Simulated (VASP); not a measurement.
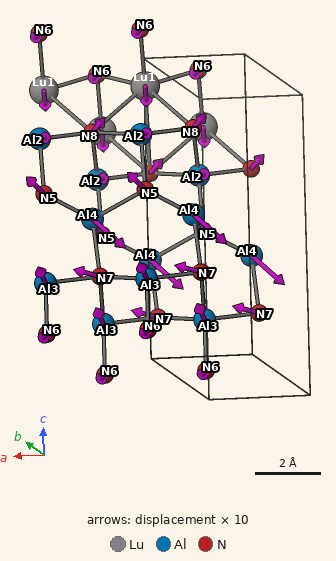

A relaxation of solid LuAl₃N₄ (a generated structure, set up in P1). The starting structure is drawn; purple arrows show the displacements (the part carried along by the change of the cell is left out), magnified 10 times.

Style: ball-and-stick. Shown: the cell of the calculation, reduced to other axes, repeated 2 × 2 × 1 with one cell outlined, from a free direction. Lengths and directions refer to the drawn axes.

The run lets cell and atoms move.

These are results of VASP 6.6.1, Kohn-Sham DFT of a periodic cell, PBE, VASP PAW PBE potentials, recommended, not measurements.

The input:
```
PREC = Normal
ENCUT = 520
EDIFF = 1E-5
ISMEAR = 0
SIGMA = 0.05
LREAL = Auto
LASPH = T
NELM = 80
ALGO = Fast
ISIF = 3
LWAVE = F
LCHARG = F
GGA = PE
IBRION = 2
NSW = 110
EDIFFG = -0.03
ISYM = 0
```

Command:
```bash
cat potpaw_PBE.64/Lu/POTCAR potpaw_PBE.64/Al/POTCAR potpaw_PBE.64/N/POTCAR > POTCAR
mpirun -np 1 vasp_std > vasp.out
```

What happened in the run?

Answer. The atom that moves furthest relative to the cell is Al4 (0.15 Å along [−3 0 −1]). Largest moves by element: Al 0.15 Å, N 0.10 Å, Lu 0.10 Å. The volume changes by +2.2 %, with a 3.143 → 3.203 Å (+1.9 %), b 3.147 → 3.205 Å (+1.9 %), c 10.643 → 10.511 Å (−1.2 %), α 89.1° → 90.0°, β 88.7° → 90.0°, γ 60.4° → 60.0°. Among the contacts that change: Al4–N5 1.726 → 1.953 Å, Al4–N7 2.030 → 1.878 Å, Lu1–N8 2.785 → 2.667 Å, Al3–N7 1.874 → 1.954 Å. Among the angles between lasting bonds that change: N5–Al4–N7 99.5° → 108.5°, Al2–N5–Al4 100.4° → 108.6°, N5–Al4–N5 116.5° → 110.3°. The space group stays P1 (No. 1). The energy falls by 85.1 meV per atom in 32 geometry steps. The largest force component goes from 3.2 to 0.014 eV/Å. Pressure: 4.12 GPa at the start and −0.27 GPa at the end.

Timing: the PBE cell relaxation behind this (8 atoms in its input) took 28 min (wall time) on one MPI rank of Intel Xeon Platinum 8488C (Sapphire Rapids). The host was shared with other jobs.

A closer look at the VASP input:

There is a warning in the output of the VASP run above:

```
You have a (more or less) 'small supercell' and for smaller cells
it is recommended to use the reciprocal-space projection scheme!
The real-space optimization is not efficient for small cells and it
is also less accurate ...
Therefore, set LREAL=.FALSE. in the INCAR file.
```

LREAL = Auto evaluates the projectors on a real-space grid. That approximation is meant to save time in large cells, and LREAL = .FALSE. avoids its error.

So the calculation was run again with this line in the INCAR, all else as before:

```
LREAL = .FALSE.
```

The warning no longer appears.

|  | first run | second run |
| --- | --- | --- |
| relaxed length of the first cell vector (Å) | 3.205 | 3.204 |
| relaxed length of the second cell vector (Å) | 3.203 | 3.203 |
| relaxed length of the third cell vector (Å) | 10.511 | 10.504 |

Here the values hardly move, which could only be known by checking. The table's cell vectors are those of the input file, which needn't be the axes named or drawn above.

Both runs used VASP 6.6.1, the later one in a build with local bug fixes. The second took 16 min on one core of an Intel Xeon 6975P-C, on a shared host.
